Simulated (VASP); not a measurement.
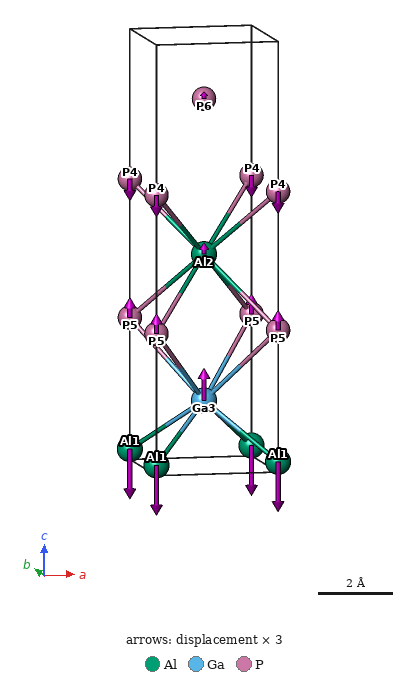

This is a relaxation of a crystal of Al2GaP3 (a generated structure, set up in P4mm). The starting structure is drawn; purple arrows show the displacements (the part carried along by the change of the cell is left out), magnified 3 times.

A ball-and-stick model of the cell of the calculation, seen slightly off an axis.

The run lets cell and atoms move.

Theory: VASP, Kohn-Sham DFT of a periodic cell, PBE, VASP PAW PBE potentials, recommended.

Input
```
SYSTEM = Al2GaP3
ALGO = Fast
EDIFF = 1E-4
EDIFFG = -0.08
ENCUT = 520
GGA = PE
IBRION = 2
ISIF = 3
ISMEAR = 0
LASPH = .True.
LCHARG = .False.
LREAL = .False.
LWAVE = .False.
NELM = 60
NSW = 24
PREC = Normal
SIGMA = 0.15
```

Run as
```bash
cat potpaw_PBE.64/Al/POTCAR potpaw_PBE.64/Ga_d/POTCAR potpaw_PBE.64/P/POTCAR > POTCAR
mpirun -np 1 vasp_std > vasp.out
```

### Which element moves most?

Aluminium: up to 0.46 Å, against 0.30 Å for gallium.

### Describe the change and its energy.

Al1 moves most relative to the cell: 0.46 Å along −c. By element the largest moves are Al 0.46 Å, Ga 0.30 Å, P 0.21 Å. Cell: a = b 3.364 → 2.921 Å (−13.2 %), c 11.745 → 11.492 Å (−2.2 %). Volume −26.2 %. Near-neighbour distances that change, for instance: Al1–P6 3.120 → 2.519 Å, Al2–P4 3.033 → 2.568 Å, P4–P4 3.364 → 2.921 Å, Ga3–Ga3 3.364 → 2.921 Å. The space group stays P4mm (No. 99). After 16 geometry steps the energy has fallen by 3.196 eV per cell of the calculation. The largest force component goes from 1.3 to 0.061 eV/Å. Pressure: −13.26 GPa at the start and 0.30 GPa at the end. The volume changes by over a tenth within one run on a fixed set of plane waves, so the end point should be relaxed again from the new cell.

Limits of the set-up: layers or molecules are held without a dispersion correction, so any spacing between them is unreliable.

Run time: the PBE cell relaxation behind this (6 atoms in its input) took 2.3 min on one MPI rank of Intel Xeon Platinum 8488C (Sapphire Rapids). The host was shared with other jobs, which can slow a run.

A second look at the settings:

The output of the VASP run above holds a warning:

```
Your highest band is occupied at some k-points! Unless you are
performing a calculation for an insulator or semiconductor, without
unoccupied bands, you have included TOO FEW BANDS!! Please increase
the parameter NBANDS in file INCAR to ensure that the highest band
is unoccupied at all k-points. It is always recommended to include
a few unoccupied bands to accelerate the convergence of
molecular-dynamics runs (even for insulators or semiconductors),
since the presence of unoccupied bands improves wavefunction
prediction and helps to suppress 'band-crossings'.
```

With 21 bands the highest one wasn't always empty. A run without an empty band can't tell whether further states should be occupied, and if they should, its results are off.

The run was repeated with this line in the INCAR, all else as before:

```
NBANDS = 30
```

The warning no longer appears.

|  | first run | second run |
| --- | --- | --- |
| relaxed length of the first cell vector (Å) | 2.921 | 2.919 |

Here the values hardly move, which could only be known by checking. The table's cell vectors are those of the input file, which needn't be the axes named or drawn above.

Both runs used VASP 6.6.1, the later one in a build with local bug fixes that don't change this comparison. The second took 173 s on one core of an Intel Xeon Platinum 8375C, on a shared host.
